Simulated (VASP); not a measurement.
C: geometry relaxation (part 6 of 6)

The same run, continued: C (R-3m, 4 atoms in the cell); Kohn-Sham DFT of a periodic cell, LDA, VASP PAW LDA potentials, recommended, no spin polarisation (VASP 6.6.1); cutoff 350 eV, 9×9×9 k-mesh, Gaussian smearing of 0.02 eV. The structure derives from a Materials Project entry.

Geometry of the input (Å; fractional positions):
```
1.2332  0.7120  8.2826
-1.2332  0.7120  8.2826
0.0000  -1.4240  8.2826
C  0.9128  0.9128  0.9128
C  0.2461  0.2461  0.2461
C  0.7539  0.7539  0.7539
C  0.0872  0.0872  0.0872
```

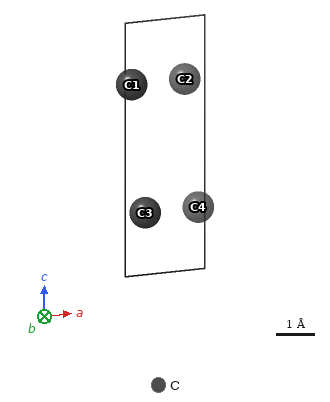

Fig. 1: The geometry at step 47, counting from 0 (ball-and-stick view of the reduced cell, along the b axis; atoms are numbered from 1 in the order of the input).

Trajectory as extended XYZ, continued:
```
4
Lattice="1.2211 0.7050 6.6604 -1.2211 0.7050 6.6604 -0.0000 -1.4100 6.6604" Properties=species:S:1:pos:R:3:forces:R:3 step=45 energy=-40.68267
C     0.0000    0.0000   18.3525    0.0000   0.0000  -0.0013
C     0.0000    0.0000    5.0308    0.0000   0.0000   0.0022
C     0.0000    0.0000   14.9504    0.0000   0.0000  -0.0022
C     0.0000    0.0000    1.6287    0.0000   0.0000   0.0013
4
Lattice="1.2212 0.7051 6.6587 -1.2212 0.7051 6.6587 -0.0000 -1.4102 6.6587" Properties=species:S:1:pos:R:3:forces:R:3 step=47 energy=-40.68268
C     0.0000    0.0000   18.3481    0.0000   0.0000  -0.0028
C     0.0000    0.0000    5.0297    0.0000   0.0000   0.0033
C     0.0000    0.0000   14.9463    0.0000   0.0000  -0.0033
C     0.0000    0.0000    1.6279    0.0000   0.0000   0.0028
4
Lattice="1.2212 0.7051 6.6579 -1.2212 0.7051 6.6579 -0.0000 -1.4102 6.6579" Properties=species:S:1:pos:R:3:forces:R:3 step=48 energy=-40.68268
C     0.0000    0.0000   18.3461    0.0000   0.0000  -0.0005
C     0.0000    0.0000    5.0293    0.0000   0.0000   0.0008
C     0.0000    0.0000   14.9445    0.0000   0.0000  -0.0008
C     0.0000    0.0000    1.6277    0.0000   0.0000   0.0005
```

Results in brief:

| quantity | value |
| --- | --- |
| outcome | converged |
| space group (tolerance 0.01 Å) | R-3m (166) |
| electrons treated | 16 |
| free energy | −40.6827 eV |
| Fermi energy | 4.703 eV |
| gap on the k-point mesh | 0.34 eV |
| pressure | −0.02 GPa |
| final volume | 34.40 Å³ |
| largest force (length of the vector) at the end | 0.001 eV/Å |
| final cell | a = 6.806 Å, b = 6.806 Å, c = 6.806 Å, α = 20.68°, β = 20.68°, γ = 20.68° |
| hardware | 1 thread of Intel Xeon (Granite Rapids), 64 GiB of memory available, shared host |
| wall time | 49 min |
| peak memory | 0.27 GiB |

Notes:

The volume changed by more than 5 % on the plane waves of the start, so the result carries a basis error; a second relaxation from the end is advised.

Checking the settings:

There is a fault in the input of the VASP run above. ENCUT = 350 eV lies below the default cutoff (ENMAX) of the C potential. An incomplete basis shows most in the stress, where it acts as a false pressure (Pulay stress), and so also in a relaxed cell. The usual choice for stresses is about 1.3 times the largest ENMAX.

So the calculation was run again with this line in the INCAR, and nothing else changed:

```
ENCUT = 520
```

|  | first run | second run |
| --- | --- | --- |
| relaxed volume per atom (Å³) | 8.60 | 8.71 |
| relaxed length of the first cell vector (Å) | 6.806 | 6.869 |
| gap on the k mesh (eV) | 0.34 | 0.32 |

With the change the relaxed volume per atom grows by 0.11 Å³ (1.3 %). As far as this setting goes, the second run's values are the better ones. But the second run ends far from its input cell, whose plane waves it kept, so it should be relaxed again from there. The other settings and the input cell are as before, and weren't tested.

Both runs used VASP 6.6.1, the later one in a build with local bug fixes that don't change this comparison. The second took 3.6 h on one core of an Intel Xeon Platinum 8375C, on a shared host.

Launch command:

```sh
cat potpaw_LDA.64/C/POTCAR > POTCAR
mpirun -np 1 vasp_std > vasp.out
```
